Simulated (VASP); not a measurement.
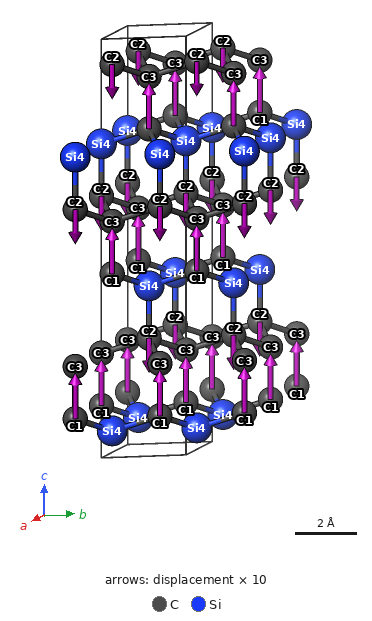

This is a relaxation of solid SiC₃ (a generated structure, set up in R3m). The starting structure is drawn; purple arrows show the displacements (the part carried along by the change of the cell is left out), magnified 10 times.

A ball-and-stick model of the conventional cell (3 times the calculation's cell), repeated 2 × 2 × 1 with one cell outlined, seen slightly off an axis. Lengths and directions refer to the drawn axes.

The run lets cell and atoms move.

Method: Kohn-Sham DFT of a periodic cell, PBEsol, VASP PAW PBE potentials, recommended (VASP 6.6.1).

Input
```
SYSTEM = SiC3
PREC = Accurate
ENCUT = 200
EDIFF = 1E-7
ISMEAR = 0
SIGMA = 0.02
LREAL = .FALSE.
LASPH = .TRUE.
NELM = 60
ALGO = Normal
ISIF = 3
LWAVE = .FALSE.
LCHARG = .FALSE.
GGA = PS
IBRION = 2
NSW = 40
EDIFFG = -0.005
```

Command:
```bash
cat potpaw_PBE.64/C/POTCAR potpaw_PBE.64/Si/POTCAR > POTCAR
mpirun -np 1 vasp_std > vasp.out
```

> Which element moves most?

Carbon: up to 0.16 Å, against 0.01 Å for silicon.

> What did the optimiser do to the structure, and how much energy did it gain?

C1 moves most relative to the cell: 0.16 Å along +c. By element the largest moves are C 0.16 Å, Si 0.01 Å. The drawn cell changes as follows: a = b 2.854 → 2.702 Å (−5.3 %), c 13.981 → 13.470 Å (−3.7 %); the volume changes by −13.7 %. Among the contacts that change: C1–C3 1.748 → 1.498 Å, Si4–Si4 2.854 → 2.702 Å, C2–C3 1.748 → 1.630 Å, C2–Si4 1.748 → 1.792 Å. Bond angles that change, for instance: Si4–C1–Si4 109.5° → 103.5°, C1–Si4–C1 109.5° → 103.5°, C1–Si4–C2 109.5° → 114.9°. The space group stays R3m (No. 160). Over 14 geometry steps the energy falls by 1.410 eV per cell of the calculation. The largest force component goes from 3.1 to 0.0014 eV/Å. The pressure goes from −40.26 to 0.00 GPa. At step 1 the optimiser overshot: the energy rose above the start, and later steps came back. The volume changes by over a tenth within one run on a fixed set of plane waves, so the end point should be relaxed again from the new cell.

Cost: the PBEsol cell relaxation behind this (4 atoms in its input) took 86 s on one MPI rank of Intel Xeon Platinum 8259CL (Skylake/Cascade Lake). The host was shared, so the time is rough.

Checking the settings:

There is a fault in the input of the VASP run above. ENCUT = 200 eV lies below the default cutoff (ENMAX) of the C potential. An incomplete basis shows most in the stress, where it acts as a false pressure (Pulay stress), and so also in a relaxed cell. The usual choice for stresses is about 1.3 times the largest ENMAX.

The run was repeated with this line in the INCAR, and nothing else changed:

```
ENCUT = 520
```

|  | first run | second run |
| --- | --- | --- |
| relaxed volume per atom (Å³) | 7.10 | 8.05 |
| relaxed length of the first cell vector (Å) | 2.702 | 2.820 |
| relaxed length of the third cell vector (Å) | 4.753 | 4.952 |
| gap on the k mesh (eV) | 1.10 | 1.31 |

With the change the relaxed volume per atom grows by 0.95 Å³ (13 %) and the gap rises by 0.21 eV. As far as this setting goes, the second run's values are the better ones. The other settings and the input cell are as before, and weren't tested. The table's cell vectors are those of the input file, which needn't be the axes named or drawn above.

Both runs used VASP 6.6.1, the later one in a build with local bug fixes that don't change this comparison. The second took 120 s on one core of an Intel Xeon 6975P-C, on a shared host.
